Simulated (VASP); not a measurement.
# Geometry relaxation of InGaAsP (part 3 of 6)

InGaAsP (interface cell, 16 atoms in the cell); Kohn-Sham DFT of a periodic cell, LDA, VASP PAW LDA potentials, recommended, no spin polarisation (VASP 6.6.1); cutoff 220 eV, 3×2×1 k-mesh, Gaussian smearing of 0.05 eV. 

Geometry of the input (Å; fractional positions):
```
4.1204  0.0000  -0.0000
0.0000  5.8271  0.0000
0.0000  0.0000  16.4852
Ga 0.0000  0.0000  0.0000
Ga 0.5000  0.5000  0.1214
Ga 0.0000  0.0000  0.2427
Ga 0.5000  0.5000  0.3641
As 0.0000  0.2500  0.1214
As 0.5000  0.7500  -0.0000
As 0.0000  0.2500  0.3641
As 0.5000  0.7500  0.2427
In 0.0000  0.0000  0.4855
In 0.5000  0.5000  0.6141
In 0.0000  0.0000  0.7427
In 0.5000  0.5000  0.8714
P  0.0000  0.2500  0.6141
P  0.5000  0.7500  0.4855
P  0.0000  0.2500  0.8714
P  0.5000  0.7500  0.7427
```

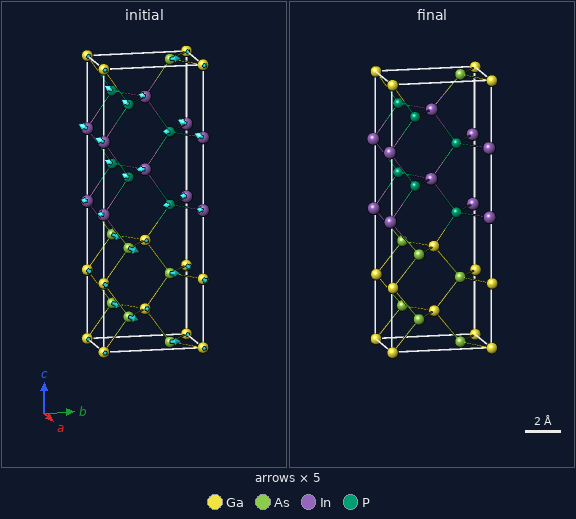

Fig. 1: Before (left) and after (right) the relaxation, at one scale (ball-and-stick view of the cell of the calculation, seen slightly off an axis). The teal arrows give the displacements (without the part carried along by the change of the cell), magnified 5 times. As7 moves most relative to the cell: 0.15 Å. By element the largest moves are As 0.15 Å, In 0.13 Å, P 0.11 Å, Ga 0.08 Å. Cell: a stays at 4.120 Å, b stays at 5.827 Å, c 16.485 → 15.585 Å (−5.5 %). Volume −5.5 %. Distances before and after: Ga1–P15 2.573 → 2.317 Å, Ga4–P14 2.475 → 2.318 Å, As7–In9 2.475 → 2.595 Å, In10–P14 2.573 → 2.500 Å. Among the angles that change: Ga2–As6–In12 109.5° → 100.2°, Ga3–As7–In9 107.9° → 100.5°, As6–In12–P16 111.0° → 104.0°. Over 24 geometry steps the energy falls by 66.6 meV per atom. Largest force component: 1.1 eV/Å at the start, 0.0075 eV/Å at the end. (Atoms are counted from 1 in the order of the input.)

**Parts of OUTCAR**
```
SYSTEM = InGaAsP
   EDIFF = 1E-6
   EDIFFG = -0.02
   ENCUT = 220
   GGA = CA
   IBRION = 2
   ISIF = 3
   ISMEAR = 0
   LASPH = .True.
   LREAL = .False.
   NELM = 60
   NSW = 60
   PREC = Accurate

 ion  position               nearest neighbor table
   1  0.000  0.000  0.000-   5 2.47   6 2.52   6 2.52  15 2.57
   2  0.500  0.500  0.121-   6 2.47   8 2.47   5 2.52   5 2.52
   3  0.000  0.000  0.243-   7 2.47   5 2.47   8 2.52   8 2.52
   4  0.500  0.500  0.364-  14 2.47   8 2.47   7 2.52   7 2.52
   5  0.000  0.250  0.121-   1 2.47   3 2.47   2 2.52   2 2.52
   6  0.500  0.750  0.000-   2 2.47   1 2.52   1 2.52  12 2.57
   7  0.000  0.250  0.364-   9 2.47   3 2.47   4 2.52   4 2.52
   8  0.500  0.750  0.243-   4 2.47   2 2.47   3 2.52   3 2.52
   9  0.000  0.000  0.485-   7 2.47  14 2.52  14 2.52  13 2.57
  10  0.500  0.500  0.614-  13 2.52  13 2.52  16 2.57  14 2.57
  11  0.000  0.000  0.743-  16 2.52  16 2.52  15 2.57  13 2.57
  12  0.500  0.500  0.871-  15 2.52  15 2.52  16 2.57   6 2.57
  13  0.000  0.250  0.614-  10 2.52  10 2.52  11 2.57   9 2.57
  14  0.500  0.750  0.485-   4 2.47   9 2.52   9 2.52  10 2.57
  15  0.000  0.250  0.871-  12 2.52  12 2.52  11 2.57   1 2.57
  16  0.500  0.750  0.743-  11 2.52  11 2.52  12 2.57  10 2.57

  LATTYP: Found a simple orthorhombic cell.
 ALAT       =     4.1203589013
 B/A-ratio  =     1.4142135624
 C/A-ratio  =     4.0009192209

  Lattice vectors:

 A1 = (   4.1203589013,   0.0000000000,   0.0000000000)
 A2 = (   0.0000000000,   5.8270674400,   0.0000000000)
 A3 = (   0.0000000000,   0.0000000000,  16.4852231252)

Analysis of symmetry for initial positions (statically):
=====================================================================
 Subroutine PRICEL returns:
 Original cell was already a primitive cell.

 Routine SETGRP: Setting up the symmetry group for a
 simple orthorhombic supercell.

 Subroutine GETGRP returns: Found  2 space group operations
 (whereof  2 operations were pure point group operations)
 out of a pool of  8 trial point group operations.

The static configuration has the point symmetry C_1h.

Analysis of symmetry for dynamics (positions and initial velocities):
=====================================================================
 Subroutine PRICEL returns:
 Original cell was already a primitive cell.

 Routine SETGRP: Setting up the symmetry group for a
 simple orthorhombic supercell.

 Subroutine GETGRP returns: Found  2 space group operations
 (whereof  2 operations were pure point group operations)
 out of a pool of  8 trial point group operations.

The dynamic configuration has the point symmetry C_1h.

 Subroutine INISYM returns: Found  2 space group operations
 (whereof  2 operations are pure point group operations),
 and found     1 'primitive' translations

----------------------------------------------------------------------------------------

                                     Primitive cell

  volume of cell :     395.8038

  direct lattice vectors                    reciprocal lattice vectors
     4.120358901  0.000000000  0.000000000     0.242697305  0.000000000  0.000000000
     0.000000000  5.827067440  0.000000000     0.000000000  0.171612910  0.000000000
     0.000000000  0.000000000 16.485223125     0.000000000  0.000000000  0.060660386

  length of vectors
     4.120358901  5.827067440 16.485223125     0.242697305  0.171612910  0.060660386

  position of ions in fractional coordinates (direct lattice)
     0.000000000  0.000000000  0.000000000
     0.500000000  0.500000000  0.121372316
     0.000000000  0.000000000  0.242744632
     0.500000000  0.500000000  0.364116949
     0.000000000  0.250000000  0.121372316
     0.500000000  0.750000000  0.000000000
     0.000000000  0.250000000  0.364116949
     0.500000000  0.750000000  0.242744632
     0.000000000  0.000000000  0.485489265
     0.500000000  0.500000000  0.614116949
     0.000000000  0.000000000  0.742744632
     0.500000000  0.500000000  0.871372316
     0.000000000  0.250000000  0.614116949
     0.500000000  0.750000000  0.485489265
     0.000000000  0.250000000  0.871372316
     0.500000000  0.750000000  0.742744632

  ion indices of the primitive-cell ions
   primitive index   ion index
                 1           1
                 2           2
                 3           3
                 4           4
                 5           5
                 6           6
                 7           7
                 8           8
                 9           9
                10          10
                11          11
                12          12
                13          13
                14          14
                15          15
                16          16

----------------------------------------------------------------------------------------

 KPOINTS: k-points

Automatic generation of k-mesh.
 Grid dimensions read from file:
 generate k-points for:    3    2    1

 Generating k-lattice:

  Cartesian coordinates                     Fractional coordinates (reciprocal lattice)
     0.080899102  0.000000000  0.000000000     0.333333333  0.000000000  0.000000000
     0.000000000  0.085806455  0.000000000     0.000000000  0.500000000  0.000000000
     0.000000000  0.000000000  0.060660386     0.000000000  0.000000000  1.000000000

  Length of vectors
     0.080899102  0.085806455  0.060660386

  Shift w.r.t. Gamma in fractional coordinates (k-lattice)
     0.000000000  0.000000000  0.000000000

 Subroutine IBZKPT returns following result:
 ===========================================

 Found      4 irreducible k-points:

 Following reciprocal coordinates:
            Coordinates               Weight
  0.000000  0.000000  0.000000      1.000000
  0.333333  0.000000  0.000000      2.000000
  0.000000  0.500000  0.000000      1.000000
  0.333333  0.500000  0.000000      2.000000
   k-points           NKPTS =      4   k-points in BZ     NKDIM =      4   number of bands    NBANDS=     88
   number of dos      NEDOS =    301   number of ions     NIONS =     16
   total plane-waves  NPLWV =  44800
   dimension x,y,z NGX =    20 NGY =   28 NGZ =   80
   dimension x,y,z NGXF=    40 NGYF=   56 NGZF=  160
   ions per type =               4   4   4   4
   NGX,Y,Z   is equivalent  to a cutoff of   8.07,  7.99,  8.07 a.u.
   NGXF,Y,Z  is equivalent  to a cutoff of  16.14, 15.98, 16.14 a.u.
 SYSTEM =  InGaAsP
   PREC   = accura    normal or accurate (medium, high low for compatibility)
   ISTART =      0    job   : 0-new  1-cont  2-samecut
   ICHARG =      2    charge: 1-file 2-atom 10-const
   ISPIN  =      1    spin polarized calculation?
   LNONCOLLINEAR =      F non collinear calculations
   LSORBIT =      F    spin-orbit coupling
   LASPH  =      T    aspherical Exc in radial PAW
   ENCUT  =  220.0 eV  16.17 Ry    4.02 a.u.   4.98  7.05 19.94*2*pi/ulx,y,z
   NELM   =     60;   NELMIN=  2; NELMDL= -5     # of ELM steps
   EDIFF  = 0.1E-05   stopping-criterion for ELM
   LREAL  =      F    real-space projection
   EDIFFG = -.2E-01   stopping-criterion for IOM
   NSW    =     60    number of steps for IOM
   IBRION =      2    ionic relax: 0-MD 1-quasi-New 2-CG
   NFREE  =      1    steps in history (QN), initial steepest desc. (CG)
   ISIF   =      3    stress and relaxation
   ISYM   =      2    0-nonsym 1-usesym 2-fastsym
   POTIM  = 0.5000    time-step for ionic-motion
   TEBEG  =    0.0;   TEEND  =   0.0 temperature during run
   PSTRESS=    0.0 pullay stress
   NELECT =     144.0000    total number of electrons
   NUPDOWN=      -1.0000    fix difference up-down
   EMIN   =  10.00;   EMAX   =-10.00  energy-range for DOS
   EFERMI =   0.00;   METHOD = LEGACY
   ISMEAR =     0;   SIGMA  =   0.05  broadening in eV -4-tet -1-fermi 0-gaus
   EFERMI_NEDOS =   21; number of points for ismear=-14 and -15
   IALGO  =     68    algorithm
   IMIX   =      4    mixing-type and parameters
     AMIX     =   0.40;   BMIX     =  1.00
     AMIX_MAG =   1.60;   BMIX_MAG =  1.00
  volume/ion in A,a.u.               =      24.74       166.94
  Fermi-wavevector in a.u.,A,eV,Ry     =   1.168698  2.208519 18.583590  1.365855
  Thomas-Fermi vector in A             =   2.305181
   LORBIT       =      0    0 simple, 1 ext, 2 COOP (PROOUT), +10 PAW based schemes
   GGA     = CA    functional components
   LHFCALC =     F    Hartree Fock is set to
   AEXX    =    0.0000 exact exchange contribution
   IVDW    =     0    specifies the selected vdW correction
   LEPSILON=     F    determine dielectric tensor
   LRPA    =     F    only Hartree local field effects (RPA)
 conjugate gradient relaxation of ions
 non-spin polarized calculation
 RMM-DIIS sequential band-by-band and
 Gauss-broadening in eV      SIGMA  =   0.05
  energy-cutoff  :      220.00
  volume of cell :      395.80
 maximum number of plane-waves:      2954
 NGX is ok and might be reduce to    20
   NGX =  9   NGY = 15   NGZ = 39

--------------------------------------- Ionic step        1  -------------------------------------------

 number of electron     144.0000030 magnetization

 Free energy of the ion-electron system (eV)
  ---------------------------------------------------
  ext. energy  EPLUGINS =         0.00000000
  ---------------------------------------------------
  free energy    TOTEN  =       -74.96768648 eV

  energy without entropy =      -74.96266982  energy(sigma->0) =      -74.96517815

------------------------ aborting loop because EDIFF is reached ----------------------------------------

  FORCE on cell =-STRESS in cart. coord.  units (eV):
  Direction    XX          YY          ZZ          XY          YZ          ZX
  --------------------------------------------------------------------------------------
  -------------------------------------------------------------------------------------
  Total      -25.0261967    -29.9689934    -26.3633192      0.0000000     -0.6238357      0.0000000
  in kB     -101.3037484   -121.3117360   -106.7162977      0.0000000     -2.5252295      0.0000000
  external PRESSURE =    -109.7772607 kB  Pullay stress =       0.0000000 kB

 VOLUME and BASIS-vectors are now :
 -----------------------------------------------------------------------------
  energy-cutoff  :      220.00
  volume of cell :      395.80
      direct lattice vectors                 reciprocal lattice vectors
     4.120358901  0.000000000  0.000000000     0.242697305  0.000000000  0.000000000
     0.000000000  5.827067440  0.000000000     0.000000000  0.171612910  0.000000000
     0.000000000  0.000000000 16.485223125     0.000000000  0.000000000  0.060660386

 POSITION                                       TOTAL-FORCE (eV/Angst)
 -----------------------------------------------------------------------------------
      0.00000      0.00000      0.00000         0.000000      0.210175     -0.572071
      2.06018      2.91353      2.00085         0.000000     -0.139945      0.015213
      0.00000      0.00000      4.00170         0.000000     -0.154507     -0.017900
      2.06018      2.91353      6.00255         0.000000      0.171966      0.352494
      0.00000      1.45677      2.00085         0.000000      0.199691     -0.083883
      2.06018      4.37030      0.00000         0.000000      0.612317      0.338595
      0.00000      1.45677      6.00255         0.000000      1.038151     -1.068928
      2.06018      4.37030      4.00170         0.000000      0.160096      0.039465
      0.00000      0.00000      8.00340         0.000000     -0.453901      1.013830
      2.06018      2.91353     10.12385         0.000000      0.247441      0.003102
      0.00000      0.00000     12.24431         0.000000      0.260053      0.022622
      2.06018      2.91353     14.36477         0.000000     -0.072824     -0.400370
      0.00000      1.45677     10.12385         0.000000     -0.298496      0.068911
      2.06018      4.37030      8.00340         0.000000     -0.724076     -0.316911
      0.00000      1.45677     14.36477         0.000000     -0.786935      0.645069
      2.06018      4.37030     12.24431         0.000000     -0.269207     -0.039238
 -----------------------------------------------------------------------------------
    total drift:                               -0.000000     -0.000910      0.000603

  FREE ENERGIE OF THE ION-ELECTRON SYSTEM (eV)
  ---------------------------------------------------
  free  energy   TOTEN  =       -74.9676864753 eV

  energy  without entropy=      -74.9626698190  energy(sigma->0) =      -74.96517815

--------------------------------------- Ionic step        2  -------------------------------------------

 number of electron     144.0000170 magnetization

------------------------ aborting loop because EDIFF is reached ----------------------------------------

  FORCE on cell =-STRESS in cart. coord.  units (eV):
  Direction    XX          YY          ZZ          XY          YZ          ZX
  --------------------------------------------------------------------------------------
  -------------------------------------------------------------------------------------
  Total      -19.9996160    -14.4727958     18.8579141      0.0000000      0.3179860      0.0000000
  in kB      -87.9475416    -63.6435626     82.9269515      0.0000000      1.3983312      0.0000000
  external PRESSURE =     -22.8880509 kB  Pullay stress =       0.0000000 kB

 VOLUME and BASIS-vectors are now :
 -----------------------------------------------------------------------------
  energy-cutoff  :      220.00
  volume of cell :      364.34
      direct lattice vectors                 reciprocal lattice vectors
     4.120358901  0.000000000  0.000000000     0.242697305  0.000000000  0.000000000
     0.000000000  5.827067440  0.000000000     0.000000000  0.171612910  0.000000000
     0.000000000  0.000000000 15.174816355     0.000000000  0.000000000  0.065898656

 POSITION                                       TOTAL-FORCE (eV/Angst)
 -----------------------------------------------------------------------------------
      0.00000      0.01014     15.14941         0.000000     -0.262092     -0.482043
      2.06018      2.90678      1.84248         0.000000     -0.718019     -0.001642
      0.00000      5.81961      3.68281         0.000000     -0.765657     -0.163937
      2.06018      2.92183      5.54106         0.000000     -0.448884      0.093257
      0.00000      1.46640      1.83808         0.000000      0.716555     -0.212443
      2.06018      4.39984      0.01504         0.000000      1.128176      0.159254
      0.00000      1.50685      5.47794         0.000000      1.174811     -0.215173
      2.06018      4.37802      3.68536         0.000000      0.777008      0.097410
      0.00000      5.80517      7.41223         0.000000     -0.980063      0.087138
      2.06018      2.92547      9.31925         0.000000     -0.794478     -0.001247
      0.00000      0.01255     11.27202         0.000000     -0.732262      0.155892
      2.06018      2.91002     13.20514         0.000000     -0.968568     -0.031936
      0.00000      1.44237      9.32217         0.000000      0.799814      0.216161
      2.06018      4.33537      7.35314         0.000000      0.251404     -0.262460
      0.00000      1.41880     13.25156         0.000000      0.076438      0.653677
      2.06018      4.35731     11.26927         0.000000      0.745818     -0.091909
 -----------------------------------------------------------------------------------
    total drift:                               -0.000000     -0.002792     -0.015523

  FREE ENERGIE OF THE ION-ELECTRON SYSTEM (eV)
  ---------------------------------------------------
  free  energy   TOTEN  =       -75.5297453062 eV

  energy  without entropy=      -75.5295354939  energy(sigma->0) =      -75.52964040

--------------------------------------- Ionic step        3  -------------------------------------------

 number of electron     144.0000048 magnetization
```

(Continued in part 4 of 6.)

Timing: the LDA cell relaxation behind this (16 atoms in its input) took 2.3 min of wall time on 8 MPI ranks of Intel Xeon Platinum 8559C (Emerald Rapids). The command was `mpirun -np 8 vasp_std > vasp.out`. The host was shared with other jobs, which can slow a run.

A second look at the settings:

A setting needs another look in the VASP run above. ENCUT = 220 eV lies below the default cutoff (ENMAX) of the Ga_d potential. An incomplete basis shows most in the stress, where it acts as a false pressure (Pulay stress), and so also in a relaxed cell. The usual choice for stresses is about 1.3 times the largest ENMAX.

So the calculation was run again with this line in the INCAR, and nothing else changed:

```
ENCUT = 380
```

|  | first run | second run |
| --- | --- | --- |
| relaxed volume per atom (Å³) | 23.39 | 24.06 |
| relaxed length of the third cell vector (Å) | 15.585 | 16.034 |

With the change the relaxed volume per atom grows by 0.67 Å³ (2.9 %). As far as this setting goes, the second run's values are the better ones. The other settings and the input cell are as before, and weren't tested. Both runs hold part of the cell fixed (LATTICE_CONSTRAINTS).

Both runs used VASP 6.6.1, the later one in a build with local bug fixes that don't change this comparison. The second took 36 min on one core of an Intel Xeon 6975P-C, on a shared host.
